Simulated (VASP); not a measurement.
## Run report: GaSi₂P, potential calculation (part 2 of 2)

The same run, continued: GaSi₂P (interface cell, 8 atoms in the cell); Kohn-Sham DFT of a periodic cell, LDA, VASP PAW LDA potentials, recommended, no spin polarisation (VASP 6.6.1); cutoff 220 eV, 3×2×2 k-mesh, Gaussian smearing of 0.05 eV. 

Geometry of the input (Å; fractional positions):
```
3.8521  0.0000  0.0000
0.0000  5.4477  0.0000
0.0000  0.0000  7.7042
Ga 0.0000  0.0000  0.0000
Ga 0.5000  0.5000  0.2504
P  0.0000  0.2500  0.2504
P  0.5000  0.7500  0.0000
Si 0.0000  0.0000  0.5008
Si 0.5000  0.5000  0.7504
Si 0.0000  0.2500  0.7504
Si 0.5000  0.7500  0.5008
```

Parts of OUTCAR, continued:
```
 k-point     1 :       0.0000    0.0000    0.0000
  band No.  band energies     occupation
      1      -9.9559      2.00000
      2      -9.8807      2.00000
      3      -9.8723      2.00000
      4      -9.8684      2.00000
      5      -9.8460      2.00000
      6      -9.8277      2.00000
      7      -9.8033      2.00000
      8      -9.7813      2.00000
      9      -9.7672      2.00000
     10      -9.7605      2.00000
     11      -7.2879      2.00000
     12      -5.5850      2.00000
     13      -5.0066      2.00000
     14      -3.1993      2.00000
     15      -2.1864      2.00000
     16      -0.4393      2.00000
     17      -0.3114      2.00000
     18       1.4100      2.00000
     19       1.4642      2.00000
     20       2.3090      2.00000
     21       2.4343      2.00000
     22       3.7706      2.00000
     23       3.8677      2.00000
     24       5.1860      2.00000
     25       5.1918      2.00000
     26       5.2758      2.00000
     27       6.1258      0.00000
     28       6.2404      0.00000
     29       7.2358      0.00000
     30       7.8363      0.00000
     31       7.9063      0.00000

 k-point     2 :       0.3333    0.0000    0.0000
  band No.  band energies     occupation
      1      -9.9462      2.00000
      2      -9.9418      2.00000
      3      -9.8383      2.00000
      4      -9.8363      2.00000
      5      -9.8250      2.00000
      6      -9.8216      2.00000
      7      -9.7988      2.00000
      8      -9.7951      2.00000
      9      -9.7769      2.00000
     10      -9.7681      2.00000
     11      -6.4202      2.00000
     12      -5.1754      2.00000
     13      -4.1012      2.00000
     14      -3.0158      2.00000
     15      -2.0391      2.00000
     16      -1.3321      2.00000
     17      -0.9593      2.00000
     18       0.8381      2.00000
     19       1.3311      2.00000
     20       1.9853      2.00000
     21       2.0998      2.00000
     22       2.1129      2.00000
     23       2.2807      2.00000
     24       2.9089      2.00000
     25       3.3207      2.00000
     26       4.7896      2.00000
     27       6.5306      0.00000
     28       6.5702      0.00000
     29       7.0172      0.00000
     30       7.1981      0.00000
     31       7.2315      0.00000

 k-point     3 :       0.0000    0.5000    0.0000
  band No.  band energies     occupation
      1      -9.9207      2.00000
      2      -9.9186      2.00000
      3      -9.8650      2.00000
      4      -9.8625      2.00000
      5      -9.8562      2.00000
      6      -9.8531      2.00000
      7      -9.7946      2.00000
      8      -9.7920      2.00000
      9      -9.7764      2.00000
     10      -9.7737      2.00000
     11      -6.3852      2.00000
     12      -6.3778      2.00000
     13      -4.6159      2.00000
     14      -4.6123      2.00000
     15      -1.7507      2.00000
     16      -1.7492      2.00000
     17       1.5077      2.00000
     18       1.5085      2.00000
     19       3.0443      2.00000
     20       3.0463      2.00000
     21       3.2375      2.00000
     22       3.2420      2.00000
     23       4.0270      2.00000
     24       4.0280      2.00000
     25       4.3160      2.00000
     26       4.3214      2.00000
     27       6.2223      0.00000
     28       6.2336      0.00000
     29       6.9226      0.00000
     30       6.9283      0.00000
     31       8.3015      0.00000

 k-point     4 :       0.3333    0.5000    0.0000
  band No.  band energies     occupation
      1      -9.9293      2.00000
      2      -9.9278      2.00000
      3      -9.8485      2.00000
      4      -9.8470      2.00000
      5      -9.8282      2.00000
      6      -9.8248      2.00000
      7      -9.7822      2.00000
      8      -9.7796      2.00000
      9      -9.7772      2.00000
     10      -9.7748      2.00000
     11      -5.7192      2.00000
     12      -5.7107      2.00000
     13      -3.7275      2.00000
     14      -3.7234      2.00000
     15      -1.5827      2.00000
     16      -1.5803      2.00000
     17      -0.8734      2.00000
     18      -0.8729      2.00000
     19       1.1913      2.00000
     20       1.1926      2.00000
     21       2.3209      2.00000
     22       2.3228      2.00000
     23       3.6136      2.00000
     24       3.6141      2.00000
     25       3.9884      2.00000
     26       3.9911      2.00000
     27       7.1212      0.00000
     28       7.1277      0.00000
     29       8.5766      0.00000
     30       8.5829      0.00000
     31       8.7087      0.00000

 k-point     5 :       0.0000    0.0000    0.5000
  band No.  band energies     occupation
      1      -9.9535      2.00000
      2      -9.8812      2.00000
      3      -9.8770      2.00000
      4      -9.8655      2.00000
      5      -9.8396      2.00000
      6      -9.8267      2.00000
      7      -9.8009      2.00000
      8      -9.7896      2.00000
      9      -9.7841      2.00000
     10      -9.7648      2.00000
     11      -7.0320      2.00000
     12      -6.3871      2.00000
     13      -4.3404      2.00000
     14      -3.0419      2.00000
     15      -1.9573      2.00000
     16      -1.6504      2.00000
     17       0.8773      2.00000
     18       0.9632      2.00000
     19       2.2328      2.00000
     20       2.4676      2.00000
     21       2.6512      2.00000
     22       2.8317      2.00000
     23       3.5089      2.00000
     24       3.8201      2.00000
     25       4.7040      2.00000
     26       4.9943      2.00000
     27       6.4717      0.00000
     28       6.8655      0.00000
     29       8.0650      0.00000
     30       8.1843      0.00000
     31       8.4983      0.00000

 k-point     6 :       0.3333    0.0000    0.5000
  band No.  band energies     occupation
      1      -9.9476      2.00000
      2      -9.9424      2.00000
      3      -9.8398      2.00000
      4      -9.8344      2.00000
      5      -9.8288      2.00000
      6      -9.8272      2.00000
      7      -9.8131      2.00000
      8      -9.8047      2.00000
      9      -9.7848      2.00000
     10      -9.7695      2.00000
     11      -6.1971      2.00000
     12      -5.6167      2.00000
     13      -4.0706      2.00000
     14      -2.8038      2.00000
     15      -2.0524      2.00000
     16      -1.6694      2.00000
     17       0.5314      2.00000
     18       0.8413      2.00000
     19       1.1949      2.00000
     20       1.2485      2.00000
     21       1.7375      2.00000
     22       1.8672      2.00000
     23       2.6345      2.00000
     24       2.7096      2.00000
     25       3.3823      2.00000
     26       3.4194      2.00000
     27       6.4782      0.00000
     28       6.5253      0.00000
     29       7.8468      0.00000
     30       8.2231      0.00000
     31       8.8128      0.00000

 k-point     7 :       0.0000    0.5000    0.5000
  band No.  band energies     occupation
      1      -9.9250      2.00000
      2      -9.9236      2.00000
      3      -9.8605      2.00000
      4      -9.8587      2.00000
      5      -9.8579      2.00000
      6      -9.8562      2.00000
      7      -9.7900      2.00000
      8      -9.7874      2.00000
      9      -9.7691      2.00000
     10      -9.7664      2.00000
     11      -6.2764      2.00000
     12      -6.2674      2.00000
     13      -4.9680      2.00000
     14      -4.9623      2.00000
     15      -0.3089      2.00000
     16      -0.3025      2.00000
     17      -0.0618      2.00000
     18      -0.0549      2.00000
     19       3.1118      2.00000
     20       3.1222      2.00000
     21       3.3636      2.00000
     22       3.3705      2.00000
     23       3.6785      2.00000
     24       3.6900      2.00000
     25       3.8343      2.00000
     26       3.8382      2.00000
     27       7.1659      0.00000
     28       7.1672      0.00000
     29       7.8088      0.00000
     30       7.8112      0.00000
     31       8.3624      0.00000

 k-point     8 :       0.3333    0.5000    0.5000
  band No.  band energies     occupation
      1      -9.9291      2.00000
      2      -9.9278      2.00000
      3      -9.8526      2.00000
      4      -9.8515      2.00000
      5      -9.8309      2.00000
      6      -9.8278      2.00000
      7      -9.7807      2.00000
      8      -9.7780      2.00000
      9      -9.7720      2.00000
     10      -9.7696      2.00000
     11      -5.6291      2.00000
     12      -5.6191      2.00000
     13      -4.0981      2.00000
     14      -4.0919      2.00000
     15      -1.0165      2.00000
     16      -1.0142      2.00000
     17      -0.6759      2.00000
     18      -0.6715      2.00000
     19       1.2401      2.00000
     20       1.2444      2.00000
     21       1.6288      2.00000
     22       1.6318      2.00000
     23       3.3468      2.00000
     24       3.3524      2.00000
     25       3.8579      2.00000
     26       3.8640      2.00000
     27       7.5460      0.00000
     28       7.5532      0.00000
     29       7.9330      0.00000
     30       7.9378      0.00000
     31       9.6353      0.00000

------------------------ aborting loop because EDIFF is reached ----------------------------------------

  FORCE on cell =-STRESS in cart. coord.  units (eV):
  Direction    XX          YY          ZZ          XY          YZ          ZX
  --------------------------------------------------------------------------------------
  -------------------------------------------------------------------------------------
  Total       -7.8028474    -11.7575034     -9.8717206      0.0000000     -0.0099150      0.0000000
  in kB      -77.3272437   -116.5184047    -97.8300492      0.0000000     -0.0982589      0.0000000
  external PRESSURE =     -97.2252325 kB  Pullay stress =       0.0000000 kB

 VOLUME and BASIS-vectors are now :
 -----------------------------------------------------------------------------
  energy-cutoff  :      220.00
  volume of cell :      161.67
      direct lattice vectors                 reciprocal lattice vectors
     3.852079930  0.000000000  0.000000000     0.259600013  0.000000000  0.000000000
     0.000000000  5.447663680  0.000000000     0.000000000  0.183564930  0.000000000
     0.000000000  0.000000000  7.704165237     0.000000000  0.000000000  0.129799916

 POSITION                                       TOTAL-FORCE (eV/Angst)
 -----------------------------------------------------------------------------------
      0.00000      0.00000      0.00000         0.000000     -0.105771      0.130940
      1.92604      2.72383      1.92912         0.000000     -0.086542     -0.096025
      0.00000      1.36192      1.92912         0.000000     -0.700028      0.315227
      1.92604      4.08575      0.00000         0.000000     -0.687552     -0.285869
      0.00000      0.00000      3.85824         0.000000      0.398568     -0.340475
      1.92604      2.72383      5.78121         0.000000      0.387270      0.315887
      0.00000      1.36192      5.78121         0.000000      0.407812     -0.215708
      1.92604      4.08575      3.85824         0.000000      0.386243      0.176024
 -----------------------------------------------------------------------------------
    total drift:                               -0.000000      0.000077      0.000452

  FREE ENERGIE OF THE ION-ELECTRON SYSTEM (eV)
  ---------------------------------------------------
  free  energy   TOTEN  =       -43.4606867992 eV

  energy  without entropy=      -43.4606867992  energy(sigma->0) =      -43.46068680
```

CONTCAR:
```
GaSi2P
   1.00000000000000
     3.8520799297999999    0.0000000000000000    0.0000000000000000
     0.0000000000000000    5.4476636799999998    0.0000000000000000
     0.0000000000000000    0.0000000000000000    7.7041652366999998
  Ga              P               Si
     2     2     4
Direct
     0.0000000000000000    0.0000000000000000    0.0000000000000000
     0.5000000000000000    0.5000000000000000    0.2503999353999973
     0.0000000000000000    0.2500000000000000    0.2503999353999973
     0.5000000000000000    0.7500000000000000    0.0000000000000000
     0.0000000000000000    0.0000000000000000    0.5007998708000017
     0.5000000000000000    0.5000000000000000    0.7503999353999973
     0.0000000000000000    0.2500000000000000    0.7503999353999973
     0.5000000000000000    0.7500000000000000    0.5007998708000017

  0.00000000E+00  0.00000000E+00  0.00000000E+00
  0.00000000E+00  0.00000000E+00  0.00000000E+00
  0.00000000E+00  0.00000000E+00  0.00000000E+00
  0.00000000E+00  0.00000000E+00  0.00000000E+00
  0.00000000E+00  0.00000000E+00  0.00000000E+00
  0.00000000E+00  0.00000000E+00  0.00000000E+00
  0.00000000E+00  0.00000000E+00  0.00000000E+00
  0.00000000E+00  0.00000000E+00  0.00000000E+00
```

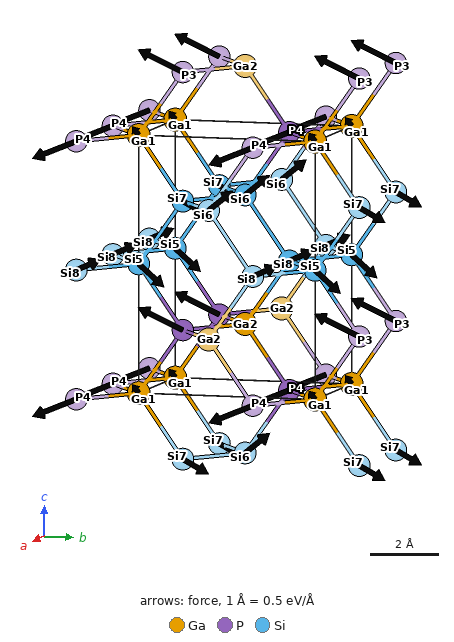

Forces on the atoms as black arrows (ball-and-stick view of the cell of the calculation, seen slightly off an axis; neighbours outside the cell are drawn fainter; atoms are numbered from 1 in the order of the input). The largest act on P3 (0.77 eV/Å); P4 (0.74 eV/Å); Si5 (0.52 eV/Å); Si6 (0.50 eV/Å), among others. The geometry is not a stationary point of this energy.

Summary:

| quantity | value |
| --- | --- |
| outcome | converged |
| electrons treated | 52 |
| free energy | −43.4607 eV |
| Fermi energy of the self-consistent step | 5.519 eV |
| gap on the k-point mesh | 0.85 eV |
| largest force (length of the vector) | 0.768 eV/Å |
| hardware | 2 threads of Intel Xeon @ 2.50GHz (Skylake/Cascade Lake), 64 GiB of memory available, shared host |
| wall time | 6.7 s (CPU time 13 s) |
| peak memory | 0.13 GiB |

Checking the settings:

There is a fault in the input of the VASP run above. ENCUT = 220 eV lies below the default cutoff (ENMAX) of the Ga_d potential. An incomplete basis shows most in the stress, where it acts as a false pressure (Pulay stress), and so also in a relaxed cell. The usual choice for stresses is about 1.3 times the largest ENMAX.

So the calculation was run again with this line in the INCAR, all else as before:

```
ENCUT = 380
```

|  | first run | second run |
| --- | --- | --- |
| pressure (GPa) | -9.72 | -2.14 |
| gap on the k mesh (eV) | 0.85 | 0.84 |
| largest force on an atom (eV/Å) | 0.768 | 0.798 |

With the change the pressure rises by 7.58 GPa and the largest force rises by 0.030 eV/Å. As far as this setting goes, the second run's values are the better ones. The other settings and the input cell are as before, and weren't tested.

Both runs used VASP 6.6.1, the later one in a build with local bug fixes that don't change this comparison. The second took 12 s on one core of an Intel Xeon 6975P-C, on a shared host.

The run was launched with:

```sh
cat potpaw_LDA.64/Ga_d/POTCAR potpaw_LDA.64/P/POTCAR potpaw_LDA.64/Si/POTCAR > POTCAR
mpirun -np 2 vasp_std > vasp.out
```
